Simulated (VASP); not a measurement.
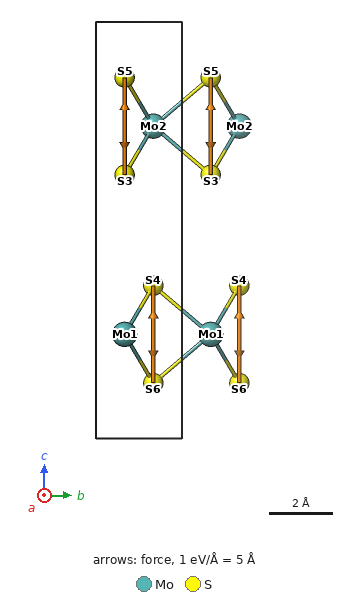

Starting geometry of solid MoS2 (set up in P6_3/mmc) with the computed forces as orange arrows. A ball-and-stick model of the cell of the calculation, repeated 1 × 2 × 1 with one cell outlined, seen along the a axis.

The run lets cell and atoms move.

All numbers below come from VASP, Kohn-Sham DFT of a periodic cell, PBEsol with D3(BJ), VASP PAW PBE potentials, recommended.

The input:
```
PREC = Accurate
ENCUT = 200
EDIFF = 1E-6
ISMEAR = 0
SIGMA = 0.02
LREAL = F
LASPH = T
NELM = 80
ALGO = Normal
ISIF = 3
LWAVE = F
LCHARG = F
GGA = PS
IVDW = 12
IBRION = 2
NSW = 60
EDIFFG = -0.01
```

Run as
```bash
cat potpaw_PBE.64/Mo_sv/POTCAR potpaw_PBE.64/S/POTCAR > POTCAR
mpirun -np 1 vasp_std > vasp.out
```

Is this structure relaxed? If not, where do the atoms go?

It isn't relaxed: the largest force vector, on S atoms, is 0.48 eV/Å. Measured relative to the changing cell, the final displacements run against the starting forces (cosine between the two patterns −1.00). The largest moves relative to the cell, 0.25 Å, are those of S3, S4, S5 and S6. S4 goes along +c. Mo stays in place. Cell: a = b 3.192 → 3.029 Å (−5.1 %), c 13.378 → 11.459 Å (−14.3 %). Volume −22.9 %. Among the contacts that change: Mo1–Mo1 3.192 → 3.029 Å, Mo1–S4 2.417 → 2.360 Å. Among the angles between lasting bonds that change: S4–Mo1–S6 80.6° → 84.4°, Mo1–S4–Mo1 82.6° → 79.8°, S4–Mo1–S4 82.6° → 79.8°. The space group stays P6_3/mmc (No. 194). The energy falls by 459 meV per atom in 16 geometry steps. Largest force component: 0.48 eV/Å at the start, 0.0059 eV/Å at the end. Pressure: −33.57 GPa at the start and 0.06 GPa at the end. At step 1 the optimiser overshot: the energy rose above the start, and the next steps came back. The volume changes by over a tenth within one run on a fixed set of plane waves, so the end point should be relaxed again from the new cell.

The PBEsol+D3(BJ) cell relaxation behind this (6 atoms in its input) took 2.4 min on one MPI rank of Intel Xeon Platinum 8488C (Sapphire Rapids). The host was shared, so the time is rough.

A second look at the settings:

There is a fault in the input of the VASP run above. ENCUT = 200 eV lies below the default cutoff (ENMAX) of the S potential. An incomplete basis shows most in the stress, where it acts as a false pressure (Pulay stress), and so also in a relaxed cell. The usual choice for stresses is about 1.3 times the largest ENMAX.

So the calculation was run again with this line in the INCAR, all else as before:

```
ENCUT = 340
```

|  | first run | second run |
| --- | --- | --- |
| relaxed volume per atom (Å³) | 15.17 | 16.27 |
| relaxed length of the first cell vector (Å) | 3.029 | 3.105 |
| relaxed length of the third cell vector (Å) | 11.459 | 11.693 |
| gap on the k mesh (eV) | 0.51 | 0.65 |

With the change the relaxed volume per atom grows by 1.10 Å³ (7.3 %) and the gap rises by 0.14 eV. As far as this setting goes, the second run's values are the better ones. But the second run ends far from its input cell, whose plane waves it kept, so it should be relaxed again from there. The other settings and the input cell are as before, and weren't tested.

Both runs used VASP 6.6.1, the later one in a build with local bug fixes that don't change this comparison. The second took 281 s on one core of an Intel Xeon 6975P-C, on a shared host.
